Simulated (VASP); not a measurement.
# Run report: ZrC, geometry relaxation (part 3 of 3)

The same run, continued: ZrC (2 atoms in the cell); Kohn-Sham DFT of a periodic cell, PBE, VASP PAW PBE potentials, recommended, no spin polarisation (VASP 6.6.1); cutoff 200 eV, 16×16×16 k-mesh, Gaussian smearing of 0.1 eV. The structure derives from an entry of the Crystallography Open Database.

Geometry of the input (Å; fractional positions):
```
0.0000  2.3650  2.3650
2.3650  0.0000  2.3650
2.3650  2.3650  0.0000
Zr 0.5000  0.5000  0.5000
C  0.0000  0.0000  0.0000
```

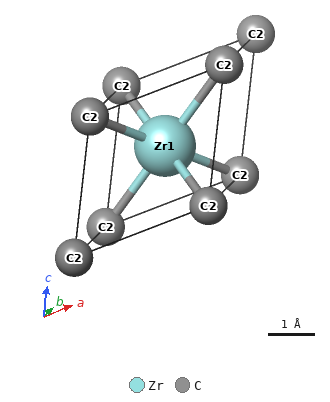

*The geometry at step 2, counting from 0 (ball-and-stick view of the cell of the calculation, seen slightly off an axis; atoms are numbered from 1 in the order of the input).*

Parts of OUTCAR, continued
```
--------------------------------------- Ionic step        2  -------------------------------------------

 number of electron      15.9999999 magnetization

------------------------ aborting loop because EDIFF is reached ----------------------------------------

  FORCE on cell =-STRESS in cart. coord.  units (eV):
  Direction    XX          YY          ZZ          XY          YZ          ZX
  --------------------------------------------------------------------------------------
  -------------------------------------------------------------------------------------
  Total       25.9828892     25.9828892     25.9828892      0.0000000      0.0000000      0.0000000
  in kB     2570.8776432   2570.8776432   2570.8776432      0.0000000      0.0000000      0.0000000
  external PRESSURE =    2570.8776432 kB  Pullay stress =       0.0000000 kB

 VOLUME and BASIS-vectors are now :
 -----------------------------------------------------------------------------
  energy-cutoff  :      200.00
  volume of cell :       16.19
      direct lattice vectors                 reciprocal lattice vectors
     0.000000000  2.007993057  2.007993057    -0.249004845  0.249004845  0.249004845
     2.007993057 -0.000000000  2.007993057     0.249004845 -0.249004845  0.249004845
     2.007993057  2.007993057  0.000000000     0.249004845  0.249004845 -0.249004845

 POSITION                                       TOTAL-FORCE (eV/Angst)
 -----------------------------------------------------------------------------------
      2.00799      2.00799      2.00799         0.000000     -0.000000      0.000000
      4.01599      4.01599      4.01599        -0.000000      0.000000     -0.000000
 -----------------------------------------------------------------------------------
    total drift:                                0.000000      0.000000      0.000000

  FREE ENERGIE OF THE ION-ELECTRON SYSTEM (eV)
  ---------------------------------------------------
  free  energy   TOTEN  =       -15.2254325626 eV

  energy  without entropy=      -15.2239052423  energy(sigma->0) =      -15.22466890

--------------------------------------- Ionic step        3  -------------------------------------------

 number of electron      15.9999997 magnetization

------------------------ aborting loop because EDIFF is reached ----------------------------------------

  FORCE on cell =-STRESS in cart. coord.  units (eV):
  Direction    XX          YY          ZZ          XY          YZ          ZX
  --------------------------------------------------------------------------------------
  -------------------------------------------------------------------------------------
  Total       -0.8793838     -0.8793838     -0.8793838      0.0000000     -0.0000000     -0.0000000
  in kB      -58.6205268    -58.6205268    -58.6205268      0.0000000     -0.0000000     -0.0000000
  external PRESSURE =     -58.6205268 kB  Pullay stress =       0.0000000 kB

 VOLUME and BASIS-vectors are now :
 -----------------------------------------------------------------------------
  energy-cutoff  :      200.00
  volume of cell :       24.03
      direct lattice vectors                 reciprocal lattice vectors
     0.000000000  2.290532403  2.290532403    -0.218289861  0.218289861  0.218289861
     2.290532403 -0.000000000  2.290532403     0.218289861 -0.218289861  0.218289861
     2.290532403  2.290532403  0.000000000     0.218289861  0.218289861 -0.218289861

 POSITION                                       TOTAL-FORCE (eV/Angst)
 -----------------------------------------------------------------------------------
      2.29053      2.29053      2.29053         0.000000     -0.000000      0.000000
      0.00000      0.00000      0.00000        -0.000000      0.000000     -0.000000
 -----------------------------------------------------------------------------------
    total drift:                                0.000000      0.000000      0.000000

  FREE ENERGIE OF THE ION-ELECTRON SYSTEM (eV)
  ---------------------------------------------------
  free  energy   TOTEN  =       -19.8215688109 eV

  energy  without entropy=      -19.8202085168  energy(sigma->0) =      -19.82088866

--------------------------------------- Ionic step        4  -------------------------------------------

 number of electron      15.9999998 magnetization

------------------------ aborting loop because EDIFF is reached ----------------------------------------

  FORCE on cell =-STRESS in cart. coord.  units (eV):
  Direction    XX          YY          ZZ          XY          YZ          ZX
  --------------------------------------------------------------------------------------
  -------------------------------------------------------------------------------------
  Total       -0.1885088     -0.1885088     -0.1885088      0.0000000     -0.0000000      0.0000000
  in kB      -12.7196345    -12.7196345    -12.7196345      0.0000000     -0.0000000      0.0000000
  external PRESSURE =     -12.7196345 kB  Pullay stress =       0.0000000 kB

 VOLUME and BASIS-vectors are now :
 -----------------------------------------------------------------------------
  energy-cutoff  :      200.00
  volume of cell :       23.74
      direct lattice vectors                 reciprocal lattice vectors
     0.000000000  2.281282981  2.281282981    -0.219174914  0.219174914  0.219174914
     2.281282981 -0.000000000  2.281282981     0.219174914 -0.219174914  0.219174914
     2.281282981  2.281282981  0.000000000     0.219174914  0.219174914 -0.219174914

 POSITION                                       TOTAL-FORCE (eV/Angst)
 -----------------------------------------------------------------------------------
      2.28128      2.28128      2.28128         0.000000      0.000000     -0.000000
      4.56257      4.56257      4.56257        -0.000000     -0.000000      0.000000
 -----------------------------------------------------------------------------------
    total drift:                                0.000000      0.000000      0.000000

  FREE ENERGIE OF THE ION-ELECTRON SYSTEM (eV)
  ---------------------------------------------------
  free  energy   TOTEN  =       -19.8280647342 eV

  energy  without entropy=      -19.8267263679  energy(sigma->0) =      -19.82739555

--------------------------------------- Ionic step        5  -------------------------------------------

 number of electron      15.9999998 magnetization

 Free energy of the ion-electron system (eV)
  ---------------------------------------------------
  ext. energy  EPLUGINS =         0.00000000
  ---------------------------------------------------
  free energy    TOTEN  =       -19.82837824 eV

  energy without entropy =      -19.82704716  energy(sigma->0) =      -19.82771270

 E-fermi :  10.8153     XC(G=0): -12.6039

 val. band max:       10.7943726661   @ k =   0.3750   0.3125   0.0000
 cond. band min:      10.9445758429   @ k =   0.2500   0.1875   0.0000
 fundamental gap:      0.1502031768
 Fermi energy:        10.8152851713

 k-point     1 :       0.0000    0.0000    0.0000
  band No.  band energies     occupation
      1     -36.9552      2.00000
      2     -14.6033      2.00000
      3     -14.6033      2.00000
      4     -14.6033      2.00000
      5      -1.0680      2.00000
      6      11.8119      0.00000
      7      11.8119      0.00000
      8      11.8119      0.00000
      9      11.8908      0.00000
     10      11.8908      0.00000
     11      11.8908      0.00000
     12      13.8511      0.00000

 k-point     2 :       0.0625    0.0000    0.0000
  band No.  band energies     occupation
      1     -36.9494      2.00000
      2     -14.6530      2.00000
      3     -14.6071      2.00000
      4     -14.6071      2.00000
      5      -0.9637      2.00000
      6      10.9667      0.03229
      7      11.1914      0.00000
      8      11.1914      0.00000
      9      12.1397      0.00000
     10      12.1397      0.00000
     11      12.5184      0.00000
     12      14.4349      0.00000

 k-point     3 :       0.1250    0.0000    0.0000
  band No.  band energies     occupation
      1     -36.9329      2.00000
      2     -14.7916      2.00000
      3     -14.6177      2.00000
      4     -14.6177      2.00000
      5      -0.6635      2.00000
      6       9.9446      2.00000
      7      10.3303      2.00000
      8      10.3303      2.00000
      9      12.4576      0.00000
     10      12.4576      0.00000
     11      12.9830      0.00000
     12      15.6046      0.00000

 k-point     4 :       0.1875    0.0000    0.0000
  band No.  band energies     occupation
      1     -36.9082      2.00000
      2     -14.9949      2.00000
      3     -14.6345      2.00000
      4     -14.6345      2.00000
      5      -0.2067      2.00000
      6       8.8689      2.00000
      7       9.5067      2.00000
      8       9.5067      2.00000
      9      12.9298      0.00000
     10      12.9298      0.00000
     11      13.3602      0.00000
     12      16.9507      0.00000

 k-point     5 :       0.2500    0.0000    0.0000
  band No.  band energies     occupation
      1     -36.8784      2.00000
      2     -15.2207      2.00000
      3     -14.6522      2.00000
      4     -14.6522      2.00000
      5       0.3683      2.00000
      6       7.8445      2.00000
      7       8.8124      2.00000
      8       8.8124      2.00000
      9      13.5513      0.00000
     10      13.5513      0.00000
     11      13.8010      0.00000
     12      18.3575      0.00000

 [... the levels of 18 k-points are left out ...]

 k-point    24 :      -0.0625    0.0625    0.0000
  band No.  band energies     occupation
      1     -36.9400      2.00000
      2     -14.7210      2.00000
      3     -14.6333      2.00000
      4     -14.6041      2.00000
      5      -0.7960      2.00000
      6      10.3428      2.00000
      7      10.5585      1.99972
      8      10.7102      1.86266
      9      12.0500      0.00000
     10      12.7598      0.00000
     11      12.8656      0.00000
     12      14.5601      0.00000

 [... further k-points ...]

------------------------ aborting loop because EDIFF is reached ----------------------------------------

  FORCE on cell =-STRESS in cart. coord.  units (eV):
  Direction    XX          YY          ZZ          XY          YZ          ZX
  --------------------------------------------------------------------------------------
  -------------------------------------------------------------------------------------
  Total       -0.0002364     -0.0002364     -0.0002364      0.0000000      0.0000000      0.0000000
  in kB       -0.0160037     -0.0160037     -0.0160037      0.0000000      0.0000000      0.0000000
  external PRESSURE =      -0.0160037 kB  Pullay stress =       0.0000000 kB

 VOLUME and BASIS-vectors are now :
 -----------------------------------------------------------------------------
  energy-cutoff  :      200.00
  volume of cell :       23.67
      direct lattice vectors                 reciprocal lattice vectors
     0.000000000  2.278777407  2.278777407    -0.219415902  0.219415902  0.219415902
     2.278777407 -0.000000000  2.278777407     0.219415902 -0.219415902  0.219415902
     2.278777407  2.278777407  0.000000000     0.219415902  0.219415902 -0.219415902

 POSITION                                       TOTAL-FORCE (eV/Angst)
 -----------------------------------------------------------------------------------
      2.27878      2.27878      2.27878         0.000000      0.000000      0.000000
      0.00000      0.00000      0.00000        -0.000000     -0.000000     -0.000000
 -----------------------------------------------------------------------------------
    total drift:                                0.000000      0.000000      0.000000

  FREE ENERGIE OF THE ION-ELECTRON SYSTEM (eV)
  ---------------------------------------------------
  free  energy   TOTEN  =       -19.8283782384 eV

  energy  without entropy=      -19.8270471620  energy(sigma->0) =      -19.82771270

 reached required accuracy - stopping structural energy minimisation
```

CONTCAR
```
ZrC
   1.00000000000000
     0.0000000000000000    2.2787774067989557    2.2787774067989557
     2.2787774067989557   -0.0000000000000000    2.2787774067989557
     2.2787774067989557    2.2787774067989557    0.0000000000000000
  Zr              C
     1     1
Direct
     0.5000000000000000    0.5000000000000000    0.5000000000000000
     0.0000000000000000    0.0000000000000000    0.0000000000000000

  0.00000000E+00  0.00000000E+00  0.00000000E+00
  0.00000000E+00  0.00000000E+00  0.00000000E+00
```

Trajectory as extended XYZ (Å, eV, eV/Å), 5 frames, from step=0 to step=4
```
2
Lattice="0.0000 2.3650 2.3650 2.3650 0.0000 2.3650 2.3650 2.3650 0.0000" Properties=species:S:1:pos:R:3:forces:R:3 step=0 energy=-19.47823
Zr    2.3650    2.3650    2.3650    0.0000   0.0000   0.0000
C     0.0000    0.0000    0.0000    0.0000   0.0000   0.0000
2
Lattice="0.0000 2.0080 2.0080 2.0080 -0.0000 2.0080 2.0080 2.0080 0.0000" Properties=species:S:1:pos:R:3:forces:R:3 step=1 energy=-15.22543
Zr    2.0080    2.0080    2.0080    0.0000   0.0000   0.0000
C     4.0160    4.0160    4.0160    0.0000   0.0000   0.0000
2
Lattice="0.0000 2.2905 2.2905 2.2905 -0.0000 2.2905 2.2905 2.2905 0.0000" Properties=species:S:1:pos:R:3:forces:R:3 step=2 energy=-19.82157
Zr    2.2905    2.2905    2.2905    0.0000   0.0000   0.0000
C     0.0000    0.0000    0.0000    0.0000   0.0000   0.0000
2
Lattice="0.0000 2.2813 2.2813 2.2813 -0.0000 2.2813 2.2813 2.2813 0.0000" Properties=species:S:1:pos:R:3:forces:R:3 step=3 energy=-19.82806
Zr    2.2813    2.2813    2.2813    0.0000   0.0000   0.0000
C     4.5626    4.5626    4.5626    0.0000   0.0000   0.0000
2
Lattice="0.0000 2.2788 2.2788 2.2788 -0.0000 2.2788 2.2788 2.2788 0.0000" Properties=species:S:1:pos:R:3:forces:R:3 step=4 energy=-19.82838
Zr    2.2788    2.2788    2.2788    0.0000   0.0000   0.0000
C     0.0000    0.0000    0.0000    0.0000   0.0000   0.0000
```

The PBE cell relaxation behind this (2 atoms in its input) took 51 s of wall time on one MPI rank of Intel Xeon Platinum 8488C (Sapphire Rapids). Launch command: `mpirun -np 1 vasp_std > vasp.out`. The host was shared with other jobs.

Follow-up:

A setting needs another look in the VASP run above. ENCUT = 200 eV lies below the default cutoff (ENMAX) of the C potential. An incomplete basis shows most in the stress, where it acts as a false pressure (Pulay stress), and so also in a relaxed cell. The usual choice for stresses is about 1.3 times the largest ENMAX.

The run was repeated with this line in the INCAR, and nothing else changed:

```
ENCUT = 520
```

|  | first run | second run |
| --- | --- | --- |
| relaxed volume per atom (Å³) | 11.83 | 13.06 |
| relaxed length of the first cell vector (Å) | 3.223 | 3.331 |

With the change the relaxed volume per atom grows by 1.23 Å³ (10 %). As far as this setting goes, the second run's values are the better ones. The other settings and the input cell are as before, and weren't tested.

Both runs used VASP 6.6.1, the later one in a build with local bug fixes that don't change this comparison. The second took 224 s on one core of an Intel Xeon Platinum 8375C, on a shared host.
